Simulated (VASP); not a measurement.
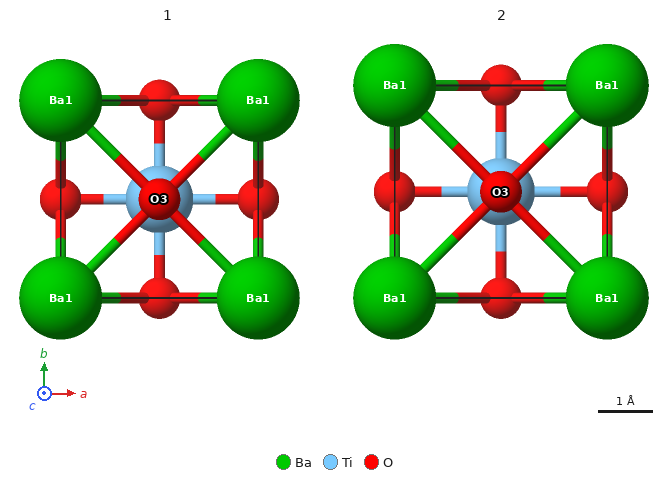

Two geometries of crystalline BaTiO$_{3}$ (a generated structure, set up in Pm-3m), drawn at one scale. One is the start of a relaxation, the other its converged end. The picture is a ball-and-stick view of the cell of the calculation, seen along the c axis.

Theory: Kohn-Sham DFT of a periodic cell, PBE, VASP PAW PBE potentials, recommended in VASP 6.6.1. Settings: plane-wave cutoff 230 eV; k-point mesh 8 × 8 × 8; occupations gaussian; smearing width 0.02 eV; no spin polarisation.

Question: Which geometry has the lower energy?

Answer: Structure 1 is the relaxed one. The run lets cell and atoms move. After 16 geometry steps the energy has fallen by 853 meV per atom. All forces vanish by symmetry, so only the cell relaxes. Pressure: −95.94 GPa at the start and 0.00 GPa at the end. The atoms keep their places relative to the cell (all moves are under 0.005 Å). The volume changes by −19.8 %, with a = b = c 3.990 → 3.708 Å (−7.1 %). Among the contacts that change: Ba–Ti 3.455 → 3.211 Å, Ba–O 2.821 → 2.622 Å, O–Ti 1.995 → 1.854 Å. The space group stays Pm-3m (No. 221). At step 1 the optimiser overshot: the energy rose above the start, and the next steps came back. The volume changes by over a tenth within one run on a fixed set of plane waves, so the end point should be relaxed again from the new cell.

The PBE cell relaxation behind this (5 atoms in its input) took 51 s of wall time on 2 MPI ranks of Intel Xeon 6975P-C (Granite Rapids). Command: `mpirun -np 2 vasp_std > vasp.out`. The host was shared with other jobs, which can slow a run.

Follow-up:

A setting needs another look in the VASP run above. ENCUT = 230 eV lies below the default cutoff (ENMAX) of the O potential. An incomplete basis shows most in the stress, where it acts as a false pressure (Pulay stress), and so also in a relaxed cell. The usual choice for stresses is about 1.3 times the largest ENMAX.

So the calculation was run again with this line in the INCAR, all else as before:

```
ENCUT = 520
```

|  | first run | second run |
| --- | --- | --- |
| relaxed volume per atom (Å³) | 10.19 | 13.12 |
| relaxed length of the first cell vector (Å) | 3.708 | 4.033 |
| gap on the k mesh (eV) | 2.11 | 1.70 |

With the change the relaxed volume per atom grows by 2.93 Å³ (29 %) and the gap falls by 0.41 eV. As far as this setting goes, the second run's values are the better ones. The other settings and the input cell are as before, and weren't tested. The table's cell vectors are those of the input file, which needn't be the axes named or drawn above.

Both runs used VASP 6.6.1, the later one in a build with local bug fixes that don't change this comparison. The second took 152 s on one core of an Intel Xeon Platinum 8375C, on a shared host.
